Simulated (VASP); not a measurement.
# Mesh, vacuum, cutoff and functional for Cr(110), part 5 of 6

Wanted: the error that each setting leaves in the work function or ionisation potential of Cr(110).

VASP 6.6.1, plane waves and PAW; the level of theory is named at each step.

So far, highest filled level below the vacuum (eV): step 2 (the base run) 5.01; step 3 (another mesh, mesh points along a 4, k-mesh 4×4×1) 4.69; step 11 (a lower cutoff) 5.01; step 13 (another smearing width) 4.96.

### Step 15. Another level, functional LDA, disp none

This step: LDA, spin-polarised from a ferromagnetic start; plane waves and PAW (Cr) (VASP 6.6.1).

Beside the numerical settings stands the choice of exchange and correlation.

Contents of INCAR:

```
SYSTEM = Cr
PREC = Normal
ENCUT = 350
EDIFF = 1E-06
NELM = 120
ISMEAR = 1
SIGMA = 0.1
LREAL = .FALSE.
ALGO = Normal
GGA = CA
NBANDS = 44
ISPIN = 2
MAGMOM = 3 3 3 3 3 3 3
LASPH = .TRUE.
LMAXMIX = 4
LORBIT = 11
LWAVE = .FALSE.
LCHARG = .FALSE.
KPAR = 4
IDIPOL = 3
LDIPOL = .TRUE.
DIPOL = 0.5 0.5 0.5
LVHAR = .TRUE.
LVACPOTAV = .TRUE.
```

Contents of POSCAR:

```
Cr
1.0
    2.0364675298     -1.4400000000      0.0000000000
    2.0364675298      1.4400000000      0.0000000000
    0.0000000000      0.0000000000     30.2188051789
Cr
7
Direct
    0.0000000000      0.0000000000      0.2978277912
    0.5000000000      0.5000000000      0.3652185275
    0.0000000000      0.0000000000      0.4326092637
    0.5000000000      0.5000000000      0.5000000000
    0.0000000000      0.0000000000      0.5673907363
    0.5000000000      0.5000000000      0.6347814725
    0.0000000000      0.0000000000      0.7021722088
```

Contents of KPOINTS:

```
Automatic mesh
0
Gamma
11 11 1
0 0 0
```

PAW data sets: Cr (PBE family, release 64).

Run with:

```console
> mpirun -np 4 vasp_std
```

Output:

```text
[banner, memory and clock lines left out]
running    4 mpi-ranks, on    1 nodes
 distrk:  each k-point on    1 cores,    4 groups
 distr:  one band on    1 cores,    1 groups

 POSCAR found type information on POSCAR Cr
 POSCAR found :  1 types and       7 ions
 [... a notice as in an earlier step ...]

 LDA part: xc-table for (Slater(with rela. corr.)+CA(PZ))
 , standard interpolation
 POSCAR, INCAR and KPOINTS ok, starting setup
 FFT: planning ... GRIDC
 FFT: planning ... GRID_SOFT
 FFT: planning ... GRID
 WAVECAR not read
 entering main loop
       N       E                     dE             d eps       ncg     rms          rms(c)
DAV:   1     0.295857739888E+03    0.29586E+03   -0.12600E+04  6368   0.738E+02
DAV:   2    -0.502060340306E+02   -0.34606E+03   -0.31212E+03  6344   0.215E+02
DAV:   3    -0.752186813178E+02   -0.25013E+02   -0.21771E+02  6792   0.834E+01
DAV:   4    -0.762640011534E+02   -0.10453E+01   -0.98886E+00  6900   0.197E+01
DAV:   5    -0.762881415990E+02   -0.24140E-01   -0.24109E-01  7300   0.269E+00    0.398E+01
DAV:   6    -0.185995905231E+03   -0.10971E+03   -0.19294E+02 11748   0.155E+02    0.898E+01
DAV:   7    -0.688659005181E+02    0.11713E+03   -0.21142E+02 11140   0.893E+01    0.382E+01
DAV:   8    -0.112557596042E+03   -0.43692E+02   -0.12558E+02 11204   0.141E+02    0.667E+01
DAV:   9    -0.656910549505E+02    0.46867E+02   -0.53567E+01  9748   0.811E+01    0.221E+01
DAV:  10    -0.669985940068E+02   -0.13075E+01   -0.22062E+01  9684   0.402E+01    0.223E+01
DAV:  11    -0.647092336868E+02    0.22894E+01   -0.96701E+00  9384   0.356E+01    0.175E+01
DAV:  12    -0.645508151645E+02    0.15842E+00   -0.12599E+00  9004   0.111E+01    0.171E+01
DAV:  13    -0.645177156168E+02    0.33100E-01   -0.12046E-01  6596   0.329E+00    0.168E+01
DAV:  14    -0.645375334188E+02   -0.19818E-01   -0.13875E-02  7368   0.123E+00    0.172E+01
DAV:  15    -0.662403918971E+02   -0.17029E+01   -0.25901E+00  7080   0.146E+01    0.111E+01
DAV:  16    -0.721654920933E+02   -0.59251E+01   -0.11200E+01  7432   0.306E+01    0.259E+01
DAV:  17    -0.713343214582E+02    0.83117E+00   -0.16533E+00  7172   0.110E+01    0.208E+01
DAV:  18    -0.690706876534E+02    0.22636E+01   -0.73748E+00  7348   0.208E+01    0.889E+00
DAV:  19    -0.698197477108E+02   -0.74906E+00   -0.14035E+00  8336   0.108E+01    0.766E+00
DAV:  20    -0.699879400949E+02   -0.16819E+00   -0.68009E-01  8936   0.754E+00    0.518E+00
DAV:  21    -0.702121712874E+02   -0.22423E+00   -0.20544E-01  8488   0.414E+00    0.323E+00
DAV:  22    -0.704446560031E+02   -0.23248E+00   -0.17067E-01  8612   0.267E+00    0.281E+00
DAV:  23    -0.706024521938E+02   -0.15780E+00   -0.76178E-02  9580   0.233E+00    0.240E+00
DAV:  24    -0.707841271197E+02   -0.18167E+00   -0.92846E-02  7400   0.241E+00    0.223E+00
DAV:  25    -0.708679030753E+02   -0.83776E-01   -0.56370E-02  8796   0.170E+00    0.196E+00
DAV:  26    -0.709173760869E+02   -0.49473E-01   -0.19822E-01  7200   0.426E+00    0.219E+00
DAV:  27    -0.709331298335E+02   -0.15754E-01   -0.45994E-02  7588   0.180E+00    0.216E+00
DAV:  28    -0.709405032105E+02   -0.73734E-02   -0.50763E-03  7332   0.666E-01    0.192E+00
DAV:  29    -0.709316447174E+02    0.88585E-02   -0.11075E-02  7248   0.898E-01    0.138E+00
DAV:  30    -0.709247426724E+02    0.69020E-02   -0.12285E-02  6840   0.899E-01    0.981E-01
DAV:  31    -0.709208020808E+02    0.39406E-02   -0.75947E-03  6736   0.727E-01    0.734E-01
DAV:  32    -0.709193971697E+02    0.14049E-02   -0.27816E-03  8596   0.465E-01    0.592E-01
DAV:  33    -0.709192801744E+02    0.11700E-03   -0.68668E-04  6644   0.185E-01    0.532E-01
DAV:  34    -0.709190586526E+02    0.22152E-03   -0.13307E-04  8572   0.132E-01    0.422E-01
DAV:  35    -0.709189912754E+02    0.67377E-04   -0.90978E-05 10280   0.884E-02    0.344E-01
DAV:  36    -0.709189546377E+02    0.36638E-04   -0.10113E-04  7992   0.122E-01    0.218E-01
DAV:  37    -0.709189744644E+02   -0.19827E-04   -0.46275E-05  9240   0.548E-02    0.142E-01
DAV:  38    -0.709189660808E+02    0.83836E-05   -0.37141E-05  7372   0.583E-02    0.750E-02
DAV:  39    -0.709189639460E+02    0.21348E-05   -0.29922E-05  7224   0.460E-02    0.233E-02
DAV:  40    -0.709189612252E+02    0.27208E-05   -0.52852E-06  6592   0.159E-02    0.159E-02
DAV:  41    -0.709189653486E+02   -0.41234E-05   -0.23770E-06  4924   0.145E-02    0.720E-03
DAV:  42    -0.709189660567E+02   -0.70807E-06   -0.73364E-07  4196   0.647E-03
 [... a notice as in an earlier step ...]

   1 F= -.70918966E+02 E0= -.70918672E+02  d E =-.881953E-03  mag=    -0.0002
```

Elapsed: 91 s, on 4 MPI ranks of AMD EPYC 9R45, shared host; peak memory 1.1 GiB; 6 min of CPU time.

From OUTCAR (step 15):

```text
   NELECT =      42.0000    total number of electrons

 E-fermi :   0.6129

 spin component 1
 k-point     1 :       0.0000    0.0000    0.0000
  band No.  band energies     occupation
    ...
     18      -0.3036      1.00000
     19      -0.2755      1.00000
     20      -0.1512      1.00000
     21       0.2139      1.00000
     22       0.2572      1.00000
     23       0.7774     -0.02102
     24       1.0117     -0.00000
     25       1.3288     -0.00000
     26       1.3679     -0.00000
     27       1.4373     -0.00000
    ...

 k-point     2 :       0.0909   -0.0000    0.0000
  band No.  band energies     occupation
    ...
     19      -0.1257      1.00000
     20      -0.1061      1.00000
     21       0.0282      1.00000
     22       0.3606      1.00105
     23       0.5737      0.80523
     24       0.7463     -0.03388
     25       1.0040     -0.00000
     26       1.2365     -0.00000
     27       1.2815     -0.00000
     28       1.3798     -0.00000
    ...

  Total      -16.2383579    -15.2557954    -12.9652667      0.0000000      0.0000000      0.0000000
  in kB     -146.7930267   -137.9107665   -117.2046309      0.0000000      0.0000000      0.0000000
  external PRESSURE =    -133.9694747 kB  Pullay stress =       0.0000000 kB

 POSITION                                       TOTAL-FORCE (eV/Angst)
 -----------------------------------------------------------------------------------
      0.00000      0.00000      9.00000        -0.000000      0.000000      1.378453
      2.03647      0.00000     11.03647         0.000000      0.000000     -0.487348
      0.00000      0.00000     13.07294        -0.000000      0.000000      0.004133
      2.03647      0.00000     15.10940        -0.000000      0.000000      0.000000
      0.00000      0.00000     17.14587        -0.000000      0.000000     -0.004133
      2.03647      0.00000     19.18234         0.000000      0.000000      0.487348
      0.00000      0.00000     21.21881         0.000000      0.000000     -1.378453
 -----------------------------------------------------------------------------------
    total drift:                                0.000000     -0.000000      0.000000

  FREE ENERGIE OF THE ION-ELECTRON SYSTEM (eV)
  ---------------------------------------------------
  free  energy   TOTEN  =       -70.9189660567 eV

  energy  without entropy=      -70.9180841041  energy(sigma->0) =      -70.91867207

[... 11 parts as in an earlier step ...]

[... 14 further parts left out ...]
```

The PAW data sets were made with PBE, though LDA sets exist; this is a small mismatch.

Numbers from this step:

```
electronic cycles                          : 42
free energy (TOTEN)                        : -70.9190 eV
energy at zero smearing                    : -70.9187 eV
Fermi energy                               : 0.6129 eV
vacuum levels                              : 5.79, 5.79 eV
work functions of the upper and lower face : 5.177, 5.177 eV
highest filled level below the vacuum      : 5.177 eV
```

Force by atom:

| atom | x (eV/Å) | y (eV/Å) | z (eV/Å) | size |
| --- | --- | --- | --- | --- |
| Cr1 | 0.00 | 0.00 | 1.38 | 1.38 |
| Cr2 | 0.00 | 0.00 | -0.49 | 0.49 |
| Cr3 | 0.00 | 0.00 | 0.00 | 0.00 |
| Cr4 | 0.00 | 0.00 | 0.00 | 0.00 |
| Cr5 | 0.00 | 0.00 | 0.00 | 0.00 |
| Cr6 | 0.00 | 0.00 | 0.49 | 0.49 |
| Cr7 | 0.00 | 0.00 | -1.38 | 1.38 |

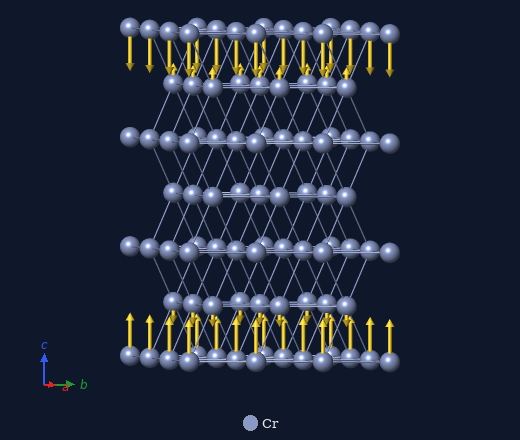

Force as arrows, the longest 1.38 eV/Å. 3×3×1 cells are drawn. Some periodic images of atoms are drawn too.

Against the base run its depth below the vacuum changes by +0.16 eV.

### Step 16. Another level, functional PBE, disp none

This step: PBE, spin-polarised from a ferromagnetic start; plane waves and PAW (Cr) (VASP 6.6.1).

INCAR, as its differences from that of step 15:

```diff
@@ -9,3 +9,3 @@
 ALGO = Normal
-GGA = CA
+GGA = PE
 NBANDS = 44
```

POSCAR is that of step 15.

KPOINTS is that of step 15.

Run with:

```console
> mpirun -np 4 vasp_std
```

Output:

```text
[banner, memory and clock lines left out]
running    4 mpi-ranks, on    1 nodes
[...]
LDA part: xc-table for (Slater+PW92), standard interpolation
 POSCAR, INCAR and KPOINTS ok, starting setup
[...]
entering main loop
       N       E                     dE             d eps       ncg     rms          rms(c)
DAV:   1     0.301144230759E+03    0.30114E+03   -0.12590E+04  6360   0.738E+02
DAV:   2    -0.417777525926E+02   -0.34292E+03   -0.30982E+03  6344   0.215E+02
DAV:   3    -0.662783567287E+02   -0.24501E+02   -0.21271E+02  6800   0.824E+01
DAV:   4    -0.673124863946E+02   -0.10341E+01   -0.97477E+00  6900   0.194E+01
[...]
DAV:   8    -0.102146330337E+03   -0.47408E+02   -0.10893E+02 10760   0.147E+02    0.723E+01
DAV:   9    -0.626824171593E+02    0.39464E+02   -0.40992E+01  9360   0.758E+01    0.383E+01
DAV:  10    -0.545758020596E+02    0.81066E+01   -0.42800E+01  9928   0.683E+01    0.239E+01
[... 100 further cycles ...]
DAV: 111    -0.621808654246E+02    0.66111E-01   -0.10413E-02  8848   0.515E-01    0.114E+00
DAV: 112    -0.621916415160E+02   -0.10776E-01   -0.14462E-03  7240   0.195E-01    0.113E+00
DAV: 113    -0.621907507574E+02    0.89076E-03   -0.75873E-05  6944   0.461E-02    0.112E+00
DAV: 114    -0.621927085959E+02   -0.19578E-02   -0.25631E-04  5440   0.496E-02    0.113E+00
[...]
DAV: 118    -0.622015391845E+02    0.46564E-02   -0.19056E-04  7516   0.600E-02    0.119E+00
DAV: 119    -0.621736647207E+02    0.27874E-01   -0.41825E-03  7812   0.319E-01    0.123E+00
DAV: 120    -0.621243759303E+02    0.49289E-01   -0.49604E-03  7532   0.301E-01
 [... a notice as in an earlier step ...]

 [... a notice as in an earlier step ...]

   1 F= -.62124376E+02 E0= -.62124222E+02  d E =-.463275E-03  mag=     4.2664
 [... a notice as in an earlier step ...]
```

Elapsed: 4.5 min, on 4 MPI ranks; peak memory 1.2 GiB.

From OUTCAR (step 16):

```text
 spin component 1
 k-point     1 :       0.0000    0.0000    0.0000
  band No.  band energies     occupation
    ...
     20       1.0326      1.00000
     21       1.0624      1.00000
     22       1.1997      1.00000
     23       1.5846      1.00025
     24       1.6053      1.00070
     25       2.1157     -0.00120
     26       2.1170     -0.00113
     27       2.2392     -0.00000
     28       2.2743     -0.00000
     29       2.2744     -0.00000
    ...

 k-point     2 :       0.0909   -0.0000    0.0000
  band No.  band energies     occupation
    ...
     21       1.0616      1.00000
     22       1.1544      1.00000
     23       1.4167      1.00000
     24       1.7265      1.03180
     25       1.8079      0.91348
     26       2.0585     -0.01025
     27       2.1291     -0.00065
     28       2.2561     -0.00000
     29       2.3007     -0.00000
     30       2.5461     -0.00000
    ...

  Total       -5.1870491     -6.9158464     -6.9664549      0.0000000      0.0000000      0.0000000
  in kB      -46.8903719    -62.5185149    -62.9760102      0.0000000      0.0000000      0.0000000
  external PRESSURE =     -57.4616323 kB  Pullay stress =       0.0000000 kB

 POSITION                                       TOTAL-FORCE (eV/Angst)
 -----------------------------------------------------------------------------------
      0.00000      0.00000      9.00000         0.000000     -0.000000      1.141565
      2.03647      0.00000     11.03647         0.000000     -0.000000     -0.234285
      0.00000      0.00000     13.07294         0.000000     -0.000000     -0.016674
      2.03647      0.00000     15.10940         0.000000      0.000000      0.000000
      0.00000      0.00000     17.14587         0.000000     -0.000000      0.016674
      2.03647      0.00000     19.18234        -0.000000     -0.000000      0.234285
      0.00000      0.00000     21.21881         0.000000     -0.000000     -1.141565
 -----------------------------------------------------------------------------------
    total drift:                               -0.000000      0.000000      0.000000

  FREE ENERGIE OF THE ION-ELECTRON SYSTEM (eV)
  ---------------------------------------------------
  free  energy   TOTEN  =       -62.1243759303 eV

  energy  without entropy=      -62.1239126549  energy(sigma->0) =      -62.12422151

 magnetization (x)
# of ion       s       p       d       tot
------------------------------------------
    1        0.071   0.151   1.617   1.840
    2       -0.008  -0.020  -0.307  -0.336
    3        0.003   0.001   0.073   0.076
    4       -0.001   0.002  -0.039  -0.039
    5        0.003   0.001   0.073   0.076
    6       -0.008  -0.020  -0.307  -0.336
    7        0.071   0.151   1.617   1.840
--------------------------------------------------
tot          0.130   0.265   2.726   3.121

[... 9 parts as in an earlier step ...]

[... 16 further parts left out ...]
[key lines of the parts left out:]
E-fermi :   1.8664
```

The electronic loop did not meet EDIFF within NELM cycles, so this run is left out of the comparison.

### Step 17. Another level, functional RPBE, disp none

This step: RPBE, spin-polarised from a ferromagnetic start; plane waves and PAW (Cr) (VASP 6.6.1).

INCAR, as its differences from that of step 16:

```diff
@@ -9,3 +9,3 @@
 ALGO = Normal
-GGA = PE
+GGA = RP
 NBANDS = 44
```

POSCAR is that of step 16.

KPOINTS is that of step 16.

Run with:

```console
> mpirun -np 4 vasp_std
```

Output:

```text
[... set-up lines as in an earlier step ...]
 entering main loop
       N       E                     dE             d eps       ncg     rms          rms(c)
DAV:   1     0.304123215229E+03    0.30412E+03   -0.12582E+04  6360   0.738E+02
DAV:   2    -0.376189853709E+02   -0.34174E+03   -0.30882E+03  6344   0.214E+02
DAV:   3    -0.619440678743E+02   -0.24325E+02   -0.21103E+02  6828   0.820E+01
DAV:   4    -0.629650270392E+02   -0.10210E+01   -0.96542E+00  6884   0.193E+01
[...]
DAV:  60    -0.603639861288E+02   -0.14096E-05   -0.15401E-07  3816   0.299E-03    0.138E-03
DAV:  61    -0.603639876452E+02   -0.15163E-05   -0.22282E-07  3948   0.283E-03    0.593E-04
DAV:  62    -0.603639885233E+02   -0.87815E-06   -0.10596E-07  3940   0.260E-03
 [... a notice as in an earlier step ...]

   1 F= -.60363989E+02 E0= -.60363579E+02  d E =-.122793E-02  mag=    -0.0004
```

Elapsed: 2.3 min, on 4 MPI ranks; peak memory 1.2 GiB; 9.1 min of CPU time.

OUTCAR, selected parts (step 17):

```text
  Total       -6.5270691     -5.6760821     -4.8062840      0.0000000      0.0000000      0.0000000
  in kB      -59.0040097    -51.3111779    -43.4482955      0.0000000      0.0000000      0.0000000
  external PRESSURE =     -51.2544944 kB  Pullay stress =       0.0000000 kB

 POSITION                                       TOTAL-FORCE (eV/Angst)
 -----------------------------------------------------------------------------------
      0.00000      0.00000      9.00000         0.000000      0.000000      0.713461
      2.03647      0.00000     11.03647         0.000000      0.000000     -0.498111
      0.00000      0.00000     13.07294        -0.000000      0.000000      0.012855
      2.03647      0.00000     15.10940        -0.000000      0.000000     -0.000000
      0.00000      0.00000     17.14587        -0.000000      0.000000     -0.012855
      2.03647      0.00000     19.18234         0.000000      0.000000      0.498111
      0.00000      0.00000     21.21881         0.000000      0.000000     -0.713461
 -----------------------------------------------------------------------------------
    total drift:                                0.000000      0.000000      0.000000

  FREE ENERGIE OF THE ION-ELECTRON SYSTEM (eV)
  ---------------------------------------------------
  free  energy   TOTEN  =       -60.3639885233 eV

  energy  without entropy=      -60.3627605894  energy(sigma->0) =      -60.36357921

 magnetization (x)
# of ion       s       p       d       tot
------------------------------------------
    1        0.000   0.000   0.000   0.000
    2       -0.000   0.000  -0.000  -0.000
    3        0.000   0.000  -0.000  -0.000
    4        0.000   0.000   0.000   0.000
    5        0.000   0.000  -0.000  -0.000
    6       -0.000   0.000  -0.000  -0.000
    7        0.000   0.000   0.000   0.000
--------------------------------------------------
tot          0.000   0.000   0.000   0.000

[... 2 parts as in an earlier step ...]

[... 1 further part left out ...]
[key lines of the parts left out:]
E-fermi :   1.0236
```

Against the base run its depth below the vacuum changes by -0.26 eV.

### Mending the failed run

The single point in step 16 didn't reach self-consistency in the 120 steps that NELM allowed. Late in its longest cycle it stood at:

```text
DAV: 118    -0.622015391845E+02    0.46564E-02   -0.19056E-04  7516   0.600E-02    0.119E+00
DAV: 119    -0.621736647207E+02    0.27874E-01   -0.41825E-03  7812   0.319E-01    0.123E+00
DAV: 120    -0.621243759303E+02    0.49289E-01   -0.49604E-03  7532   0.301E-01
```

VASP says so:

```text
 -----------------------------------------------------------------------------
|                                                                             |
|           W    W    AA    RRRRR   N    N  II  N    N   GGGG   !!!           |
|           W    W   A  A   R    R  NN   N  II  NN   N  G    G  !!!           |
|           W    W  A    A  R    R  N N  N  II  N N  N  G       !!!           |
|           W WW W  AAAAAA  RRRRR   N  N N  II  N  N N  G  GGG   !            |
|           WW  WW  A    A  R   R   N   NN  II  N   NN  G    G                |
|           W    W  A    A  R    R  N    N  II  N    N   GGGG   !!!           |
|                                                                             |
|     The electronic self-consistency was not achieved in the given           |
|     number of steps (NELM). The forces and other quantities evaluated       |
|     might not be reliable so examine the results carefully. If you find     |
|     spurious results, we suggest increasing NELM, if you were close to      |
|     convergence or switching to a different ALGO or adjusting the           |
|     density mixing parameters otherwise.                                    |
|                                                                             |
 -----------------------------------------------------------------------------
```

The new tries, beside the failed run:

| run | outcome | wall time |
| --- | --- | --- |
| first run | not converged after 120 cycles | 4.5 min |
| the same settings | not converged after 120 cycles | 6.9 min |
| more electronic steps | not converged after 400 cycles | 24 min |
| gentler mixing of the density and more electronic steps | not converged after 400 cycles | 25 min |
| direct minimisation of the orbitals in place of density mixing and more electronic steps | converged after 72 cycles | 3.9 min |

The first run was on 4 MPI ranks of AMD EPYC 9R45 (Zen 5), shared host. The new runs used another build of VASP 6.6.1, on 4 MPI ranks of AMD EPYC (Zen 4) in a virtual machine, shared host. The input that worked differs from the first in these lines:

```diff
-NELM = 120
+NELM = 400
-ALGO = Normal
+ALGO = All
+ISEARCH = 1
```

Started by `mpirun -np 4 vasp_std`, it ends with:

```text
CGA:  72    -0.638485353158E+02   -0.47934E-06   -0.47569E-06  1584   0.537E-05   0.264E-06
 gam= 1.370 g(H,U,f)=  0.121E-05 0.353E-05 0.632E-06 ort(H,U,f) = 0.223E-07-0.879E-06 0.112E-05
 gam= 1.370 trial= 0.207  step=  0.0997 mean=  0.2072
 final diagonalization occupied
```

Among its results: energy -63.8482 eV; no gap; moment of the cell 0.005 μB. The atoms that started with a large moment end with 0.00, 0.00, 0.00, 0.00, 0.00, 0.00 and 0.00 μB, so the moments have collapsed. A cycle that is hard to converge can have several self-consistent states close together, and this doesn't show that it found the lowest.

[end of part 5 of 6]

[Lines on the potential files, build, host, timing and source positions are cut from VASP's logs without a mark.]

[Logs are printed without paths, hosts, clocks, repeated set-up lines and the standing remarks that a program may print on its own settings, such as how far it seeks lower states.]

[Hosts, paths, dates, database ids (printed as entryN), source tags and the programs' standing remarks are cut or masked in the printed files.]

[Runs that stopped without an error message from VASP are left out.]

[In band tables of VASP the shares of atoms and orbitals are scaled to a sum of 1 inside the atoms' spheres.]
